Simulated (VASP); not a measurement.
# AlN: workfunction calculation (part 2 of 2)

The same run, continued: AlN (slab, 24 atoms in the cell); Kohn-Sham DFT of a periodic cell, PBEsol, VASP PAW PBE potentials, recommended, no spin polarisation (VASP 6.6.1); cutoff 520 eV, 8×6×1 k-mesh, Gaussian smearing of 0.05 eV. The structure derives from an entry of the Crystallography Open Database.

Geometry of the input (Å; fractional positions):
```
3.1130  0.0000  0.0000
0.0000  4.9810  0.0000
0.0000  0.0000  19.3783
Al 0.0000  0.0000  0.1290
Al 0.5000  0.5000  0.1754
Al 0.5000  0.0000  0.2681
Al 1.0000  0.5000  0.3145
Al 0.0000  0.0000  0.4073
Al 0.5000  0.5000  0.4536
Al 0.5000  0.0000  0.5464
Al 1.0000  0.5000  0.5927
Al 0.0000  0.0000  0.6855
Al 0.5000  0.5000  0.7319
Al 0.5000  0.0000  0.8246
Al 1.0000  0.5000  0.8710
N  0.0000  0.3800  0.1290
N  0.5000  0.8800  0.1754
N  0.5000  0.3800  0.2681
N  1.0000  0.8800  0.3145
N  0.0000  0.3800  0.4073
N  0.5000  0.8800  0.4536
N  0.5000  0.3800  0.5464
N  1.0000  0.8800  0.5927
N  0.0000  0.3800  0.6855
N  0.5000  0.8800  0.7319
N  0.5000  0.3800  0.8246
N  1.0000  0.8800  0.8710
```

**Parts of OUTCAR, continued**
```
     50       6.5977      0.00000
     51       8.7383      0.00000
     52       9.6582      0.00000
     53       9.8821      0.00000
     54       9.8878      0.00000
     55      10.1442      0.00000
     56      10.1999      0.00000
     57      10.4046      0.00000
     58      10.8370      0.00000
     59      10.9566      0.00000
     60      11.0476      0.00000

 k-point     2 :       0.1250    0.0000    0.0000
  band No.  band energies     occupation
      1     -10.8357      2.00000
      2     -10.6135      2.00000
      3     -10.2769      2.00000
      4      -9.8545      2.00000
      5      -9.3987      2.00000
      6      -9.0515      2.00000
      7      -8.7336      2.00000
      8      -8.5779      2.00000
      9      -8.3985      2.00000
     10      -8.3107      2.00000
     11      -7.4257      2.00000
     12      -7.4231      2.00000
     13      -1.6777      2.00000
     14      -1.3812      2.00000
     15      -1.1190      2.00000
     16      -0.9342      2.00000
     17      -0.6431      2.00000
     18      -0.3611      2.00000
     19       0.0858      2.00000
     20       0.1767      2.00000
     21       0.3184      2.00000
     22       0.6613      2.00000
     23       0.7954      2.00000
     24       0.9097      2.00000
     25       1.3717      2.00000
     26       1.4097      2.00000
     27       1.7045      2.00000
     28       1.7305      2.00000
     29       2.0761      2.00000
     30       2.3307      2.00000
     31       2.3554      2.00000
     32       2.5182      2.00000
     33       2.5918      2.00000
     34       2.8992      2.00000
     35       2.9519      2.00000
     36       3.0653      2.00000
     37       3.0846      2.00000
     38       3.1317      2.00000
     39       3.3474      2.00000
     40       3.4650      2.00000
     41       3.5877      2.00000
     42       3.6955      2.00000
     43       3.8660      2.00000
     44       3.9487      2.00000
     45       4.1756      2.00000
     46       4.2228      2.00000
     47       4.4843      2.00000
     48       4.6067      2.00000
     49       6.4110      0.00000
     50       6.8360      0.00000
     51       9.2530      0.00000
     52       9.7695      0.00000
     53      10.0284      0.00000
     54      10.3147      0.00000
     55      10.6117      0.00000
     56      10.7134      0.00000
     57      10.7377      0.00000
     58      11.1049      0.00000
     59      11.2689      0.00000
     60      11.5188      0.00000

 k-point     3 :       0.2500    0.0000    0.0000
  band No.  band energies     occupation
      1     -10.4168      2.00000
      2     -10.2206      2.00000
      3      -9.9231      2.00000
      4      -9.5489      2.00000
      5      -9.1368      2.00000
      6      -8.7959      2.00000
      7      -8.5349      2.00000
      8      -8.4237      2.00000
      9      -8.3128      2.00000
     10      -8.2999      2.00000
     11      -7.3162      2.00000
     12      -7.3140      2.00000
     13      -1.1645      2.00000
     14      -0.8855      2.00000
     15      -0.7453      2.00000
     16      -0.4755      2.00000
     17      -0.3774      2.00000
     18      -0.1732      2.00000
     19      -0.0576      2.00000
     20       0.0610      2.00000
     21       0.2092      2.00000
     22       0.3585      2.00000
     23       0.4880      2.00000
     24       0.5906      2.00000
     25       0.7048      2.00000
     26       0.8631      2.00000
     27       1.1610      2.00000
     28       1.2059      2.00000
     29       1.3145      2.00000
     30       1.3556      2.00000
     31       1.7709      2.00000
     32       1.9210      2.00000
     33       2.0296      2.00000
     34       2.1858      2.00000
     35       2.3280      2.00000
     36       2.3946      2.00000
     37       2.5306      2.00000
     38       2.8239      2.00000
     39       2.8681      2.00000
     40       3.1627      2.00000
     41       3.3028      2.00000
     42       3.4486      2.00000
     43       3.6357      2.00000
     44       3.6458      2.00000
     45       3.6729      2.00000
     46       3.7272      2.00000
     47       4.4327      2.00000
     48       4.5888      2.00000
     49       6.8378      0.00000
     50       7.2473      0.00000
     51       9.3385      0.00000
     52       9.9237      0.00000
     53      10.1945      0.00000
     54      10.4573      0.00000
     55      10.6410      0.00000
     56      10.8583      0.00000
     57      11.3346      0.00000
     58      11.4546      0.00000
     59      11.4673      0.00000
     60      11.8911      0.00000

 k-point     4 :       0.3750    0.0000    0.0000
  band No.  band energies     occupation
      1      -9.8105      2.00000
      2      -9.6784      2.00000
      3      -9.4710      2.00000
      4      -9.2053      2.00000
      5      -8.9055      2.00000
      6      -8.4961      2.00000
      7      -8.3862      2.00000
      8      -8.3415      2.00000
      9      -8.3178      2.00000
     10      -8.3174      2.00000
     11      -7.2298      2.00000
     12      -7.2279      2.00000
     13      -0.9830      2.00000
     14      -0.9817      2.00000
     15      -0.7880      2.00000
     16      -0.6517      2.00000
     17      -0.3750      2.00000
     18      -0.3010      2.00000
     19      -0.1396      2.00000
     20       0.0090      2.00000
     21       0.1612      2.00000
     22       0.1905      2.00000
     23       0.3054      2.00000
     24       0.3232      2.00000
     25       0.3742      2.00000
     26       0.5659      2.00000
     27       0.6648      2.00000
     28       0.8858      2.00000
     29       1.1027      2.00000
     30       1.2265      2.00000
     31       1.2307      2.00000
     32       1.5195      2.00000
     33       1.8582      2.00000
     34       1.9264      2.00000
     35       2.0060      2.00000
     36       2.0692      2.00000
     37       2.1520      2.00000
     38       2.3714      2.00000
     39       2.6852      2.00000
     40       2.7191      2.00000
     41       2.9710      2.00000
     42       3.1220      2.00000
     43       3.2051      2.00000
     44       3.2678      2.00000
     45       3.3008      2.00000
     46       3.4414      2.00000
     47       4.3876      2.00000
     48       4.5150      2.00000
     49       7.3136      0.00000
     50       7.6335      0.00000
     51       9.2116      0.00000
     52       9.6647      0.00000
     53       9.8473      0.00000
     54      10.1394      0.00000
     55      10.3539      0.00000
     56      10.4481      0.00000
     57      10.4894      0.00000
     58      10.6918      0.00000
     59      10.8958      0.00000
     60      11.0404      0.00000

 k-point     5 :       0.5000    0.0000    0.0000
  band No.  band energies     occupation
      1      -9.2943      2.00000
      2      -9.2913      2.00000
      3      -9.1669      2.00000
      4      -9.1266      2.00000
      5      -9.1223      2.00000
      6      -8.3863      2.00000
      7      -8.3693      2.00000
      8      -8.3555      2.00000
      9      -8.3209      2.00000
     10      -8.3023      2.00000
     11      -7.2054      2.00000
     12      -7.2035      2.00000
     13      -1.2611      2.00000
     14      -1.2600      2.00000
     15      -1.0048      2.00000
     16      -0.9235      2.00000
     17      -0.7640      2.00000
     18      -0.1650      2.00000
     19      -0.0556      2.00000
     20      -0.0519      2.00000
     21       0.0369      2.00000
     22       0.1225      2.00000
     23       0.5309      2.00000
     24       0.5525      2.00000
     25       0.5713      2.00000
     26       0.6461      2.00000
     27       0.6636      2.00000
     28       0.7789      2.00000
     29       0.8968      2.00000
     30       1.1085      2.00000
     31       1.1921      2.00000
     32       1.2798      2.00000
     33       1.6999      2.00000
     34       1.7622      2.00000
     35       2.2743      2.00000
     36       2.3138      2.00000
     37       2.3681      2.00000
     38       2.4374      2.00000
     39       2.4538      2.00000
     40       2.5781      2.00000
     41       2.6035      2.00000
     42       2.6104      2.00000
     43       2.6538      2.00000
     44       3.0885      2.00000
     45       3.1330      2.00000
     46       3.3557      2.00000
     47       4.3676      2.00000
     48       4.4796      2.00000
     49       7.6287      0.00000
     50       7.8276      0.00000
     51       9.3856      0.00000
     52       9.7045      0.00000
     53       9.7234      0.00000
     54       9.7782      0.00000
     55       9.8147      0.00000
     56      10.0480      0.00000
     57      10.0750      0.00000
     58      10.1964      0.00000
     59      10.6387      0.00000
     60      11.2103      0.00000

 [... the levels of 14 k-points are left out ...]

 k-point    20 :       0.5000    0.5000    0.0000
  band No.  band energies     occupation
      1      -9.0773      2.00000
      2      -9.0773      2.00000
      3      -8.7727      2.00000
      4      -8.7727      2.00000
      5      -8.7128      2.00000
      6      -8.7128      2.00000
      7      -8.6817      2.00000
      8      -8.6817      2.00000
      9      -8.5411      2.00000
     10      -8.5411      2.00000
     11      -7.1332      2.00000
     12      -7.1332      2.00000
     13      -1.4891      2.00000
     14      -1.4891      2.00000
     15      -1.4605      2.00000
     16      -1.4605      2.00000
     17      -1.2114      2.00000
     18      -1.2114      2.00000
     19      -1.1486      2.00000
     20      -1.1486      2.00000
     21      -0.9420      2.00000
     22      -0.9420      2.00000
     23      -0.3680      2.00000
     24      -0.3680      2.00000
     25       1.1396      2.00000
     26       1.1396      2.00000
     27       1.4216      2.00000
     28       1.4216      2.00000
     29       1.8031      2.00000
     30       1.8031      2.00000
     31       2.1027      2.00000
     32       2.1027      2.00000
     33       2.5065      2.00000
     34       2.5065      2.00000
     35       2.7585      2.00000
     36       2.7585      2.00000
     37       2.9454      2.00000
     38       2.9454      2.00000
     39       3.0455      2.00000
     40       3.0455      2.00000
     41       3.0898      2.00000
     42       3.0898      2.00000
     43       3.1594      2.00000
     44       3.1594      2.00000
     45       3.4038      2.00000
     46       3.4038      2.00000
     47       4.7304      2.00000
     48       4.7304      2.00000
     49       7.6943      0.00000
     50       7.6943      0.00000
     51       9.2995      0.00000
     52       9.2995      0.00000
     53       9.5674      0.00000
     54       9.5674      0.00000
     55       9.7521      0.00000
     56       9.7521      0.00000
     57      10.2436      0.00000
     58      10.2436      0.00000
     59      10.3715      0.00000
     60      10.3720      0.00000
 [bands above 60 left out]

------------------------ aborting loop because EDIFF is reached ----------------------------------------

  FORCE on cell =-STRESS in cart. coord.  units (eV):
  Direction    XX          YY          ZZ          XY          YZ          ZX
  --------------------------------------------------------------------------------------
  -------------------------------------------------------------------------------------
  Total       -1.0456241     -7.0638457     -3.8274496      0.0000000      0.0000000      0.0000000
  in kB       -5.5753759    -37.6651546    -20.4083561      0.0000000      0.0000000      0.0000000
  external PRESSURE =     -21.2162955 kB  Pullay stress =       0.0000000 kB

 VOLUME and BASIS-vectors are now :
 -----------------------------------------------------------------------------
  energy-cutoff  :      520.00
  volume of cell :      300.48
      direct lattice vectors                 reciprocal lattice vectors
     3.113000000  0.000000000  0.000000000     0.321233537  0.000000000  0.000000000
     0.000000000  4.981000000  0.000000000     0.000000000  0.200762899  0.000000000
     0.000000000  0.000000000 19.378331107     0.000000000  0.000000000  0.051604031

 POSITION                                       TOTAL-FORCE (eV/Angst)
 -----------------------------------------------------------------------------------
      0.00000      0.00000      2.50000         0.000000      1.725080      1.831730
      1.55650      2.49050      3.39865         0.000000     -1.217106     -1.572022
      1.55650      0.00000      5.19594         0.000000      0.325005      0.203325
      0.00000      2.49050      6.09458         0.000000     -0.301063     -0.120861
      0.00000      0.00000      7.89187         0.000000     -0.077332      0.040732
      1.55650      2.49050      8.79052         0.000000     -0.151315     -0.024792
      1.55650      0.00000     10.58781         0.000000     -0.151315      0.024792
      0.00000      2.49050     11.48646         0.000000     -0.077332     -0.040732
      0.00000      0.00000     13.28375         0.000000     -0.301063      0.120861
      1.55650      2.49050     14.18239         0.000000      0.325005     -0.203325
      1.55650      0.00000     15.97969         0.000000     -1.217106      1.572022
      0.00000      2.49050     16.87833         0.000000      1.725080     -1.831730
      0.00000      1.89278      2.50000         0.000000     -0.713464      0.370046
      1.55650      4.38328      3.39865         0.000000     -0.182926     -1.170250
      1.55650      1.89278      5.19594         0.000000      0.220293      0.485791
      0.00000      4.38328      6.09458         0.000000      0.108997     -0.196225
      0.00000      1.89278      7.89187         0.000000      0.134517      0.075144
      1.55650      4.38328      8.79052         0.000000      0.129314     -0.043591
      1.55650      1.89278     10.58781         0.000000      0.129314      0.043591
      0.00000      4.38328     11.48646         0.000000      0.134517     -0.075144
      0.00000      1.89278     13.28375         0.000000      0.108997      0.196225
      1.55650      4.38328     14.18239         0.000000      0.220293     -0.485791
      1.55650      1.89278     15.97969         0.000000     -0.182926      1.170250
      0.00000      4.38328     16.87833         0.000000     -0.713464     -0.370046
 -----------------------------------------------------------------------------------
    total drift:                               -0.000001     -0.001836     -0.000003

  FREE ENERGIE OF THE ION-ELECTRON SYSTEM (eV)
  ---------------------------------------------------
  free  energy   TOTEN  =      -182.4685715874 eV

  energy  without entropy=     -182.4685715874  energy(sigma->0) =     -182.46857159
```

**CONTCAR**
```
AlN
   1.00000000000000
     3.1130000000000000    0.0000000000000000    0.0000000000000000
     0.0000000000000000    4.9809999999999999    0.0000000000000000
     0.0000000000000000    0.0000000000000000   19.3783311066999993
  Al              N
    12    12
Direct
     0.0000000001000018    0.0000000000000000    0.1290100776000003
     0.5000000000000000    0.5000000000000000    0.1753838180000002
     0.5000000001000018    0.0000000000000000    0.2681312985999966
     0.0000000000000000    0.5000000000000000    0.3145050389000019
     0.0000000001000018    0.0000000000000000    0.4072525193999965
     0.5000000000000000    0.5000000000000000    0.4536262597000018
     0.5000000001000018    0.0000000000000000    0.5463737402999982
     0.0000000000000000    0.5000000000000000    0.5927474806000035
     0.0000000001000018    0.0000000000000000    0.6854949610999981
     0.5000000000000000    0.5000000000000000    0.7318687014000034
     0.5000000001000018    0.0000000000000000    0.8246161819999998
     0.0000000000000000    0.5000000000000000    0.8709899223999997
     0.0000000001000018    0.3800000000000026    0.1290100776000003
     0.5000000000000000    0.8800000000000026    0.1753838180000002
     0.5000000001000018    0.3800000000000026    0.2681312985999966
     0.0000000000000000    0.8800000000000026    0.3145050389000019
     0.0000000001000018    0.3800000000000026    0.4072525193999965
     0.5000000000000000    0.8800000000000026    0.4536262597000018
     0.5000000001000018    0.3800000000000026    0.5463737402999982
     0.0000000000000000    0.8800000000000026    0.5927474806000035
     0.0000000001000018    0.3800000000000026    0.6854949610999981
     0.5000000000000000    0.8800000000000026    0.7318687014000034
     0.5000000001000018    0.3800000000000026    0.8246161819999998
     0.0000000000000000    0.8800000000000026    0.8709899223999997

  0.00000000E+00  0.00000000E+00  0.00000000E+00
  0.00000000E+00  0.00000000E+00  0.00000000E+00
  0.00000000E+00  0.00000000E+00  0.00000000E+00
  0.00000000E+00  0.00000000E+00  0.00000000E+00
  0.00000000E+00  0.00000000E+00  0.00000000E+00
  0.00000000E+00  0.00000000E+00  0.00000000E+00
  0.00000000E+00  0.00000000E+00  0.00000000E+00
  0.00000000E+00  0.00000000E+00  0.00000000E+00
  0.00000000E+00  0.00000000E+00  0.00000000E+00
  0.00000000E+00  0.00000000E+00  0.00000000E+00
  0.00000000E+00  0.00000000E+00  0.00000000E+00
  0.00000000E+00  0.00000000E+00  0.00000000E+00
  0.00000000E+00  0.00000000E+00  0.00000000E+00
  0.00000000E+00  0.00000000E+00  0.00000000E+00
  0.00000000E+00  0.00000000E+00  0.00000000E+00
  0.00000000E+00  0.00000000E+00  0.00000000E+00
  0.00000000E+00  0.00000000E+00  0.00000000E+00
  0.00000000E+00  0.00000000E+00  0.00000000E+00
  0.00000000E+00  0.00000000E+00  0.00000000E+00
  0.00000000E+00  0.00000000E+00  0.00000000E+00
  0.00000000E+00  0.00000000E+00  0.00000000E+00
  0.00000000E+00  0.00000000E+00  0.00000000E+00
  0.00000000E+00  0.00000000E+00  0.00000000E+00
  0.00000000E+00  0.00000000E+00  0.00000000E+00
```

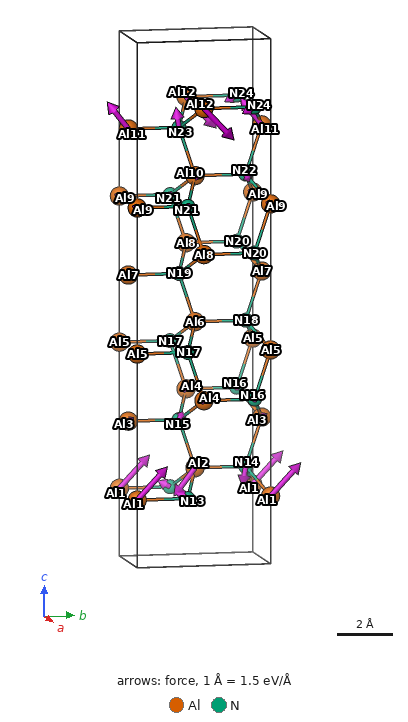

Figure 1. Forces on the atoms as pink arrows (ball-and-stick view of the cell of the calculation, seen slightly off an axis; atoms are numbered from 1 in the order of the input); the smallest are left out. The largest act on Al1, Al12 (2.52 eV/Å); Al2, Al11 (1.99 eV/Å); N14, N23 (1.18 eV/Å); N13, N24 (0.80 eV/Å). The geometry is not a stationary point of this energy.

**Key numbers**

```json
{"quantity": "outcome", "value": "converged"}
{"quantity": "electrons treated", "value": "96"}
{"quantity": "free energy", "value": "−182.4686 eV"}
{"quantity": "Fermi energy of the self-consistent step", "value": "4.993 eV"}
{"quantity": "gap on the k-point mesh", "value": "1.41 eV"}
{"quantity": "largest force (length of the vector)", "value": "2.516 eV/Å"}
{"quantity": "hardware", "value": "8 threads of Intel Xeon (Sapphire Rapids), 256 GiB of memory available, shared host"}
{"quantity": "wall time", "value": "86 s (CPU time 11 min)"}
{"quantity": "peak memory", "value": "0.51 GiB"}
```

A closer look at the VASP input:

The output of the VASP run above holds a warning:

```
The minimum charge density times volume of the cell along the axis
of the dipole correction is larger 1E-1, which could mean that your
workfunction is not accurate as there is no field free region in
your cell. Please consider either increasing the size of your cell
along the dipole correction (vacuum dimension) or perhaps
increasing the precision of your calculation.
```

The vacuum is too thin. The density hasn't died away where the dipole correction puts its step in the potential, so the correction isn't reliable.

The run was repeated with 8 Å more vacuum around the slab, and nothing else changed.

The warning no longer appears.

|  | first run | second run |
| --- | --- | --- |
| gap on the k mesh (eV) | 1.41 | 1.50 |
| energy per atom, σ → 0 (eV) | -7.6029 | -7.5996 |
| largest force on an atom (eV/Å) | 2.516 | 2.596 |

With the change the largest force rises by 0.080 eV/Å and the gap rises by 0.09 eV. As far as this setting goes, the second run's values are the better ones. The other settings are as before, and weren't tested. A separate warning, that VASP found no points to average the vacuum level over, does appear in the second run's output, so the level should be checked against the potential.

Both runs used VASP 6.6.1, the later one in a build with local bug fixes that don't change this comparison. The second took 12 min on one core of an Intel Xeon 6975P-C, on a shared host.

Launch command:

```sh
cat potpaw_PBE.64/Al/POTCAR potpaw_PBE.64/N/POTCAR > POTCAR
mpirun -np 8 vasp_std > vasp.out
```
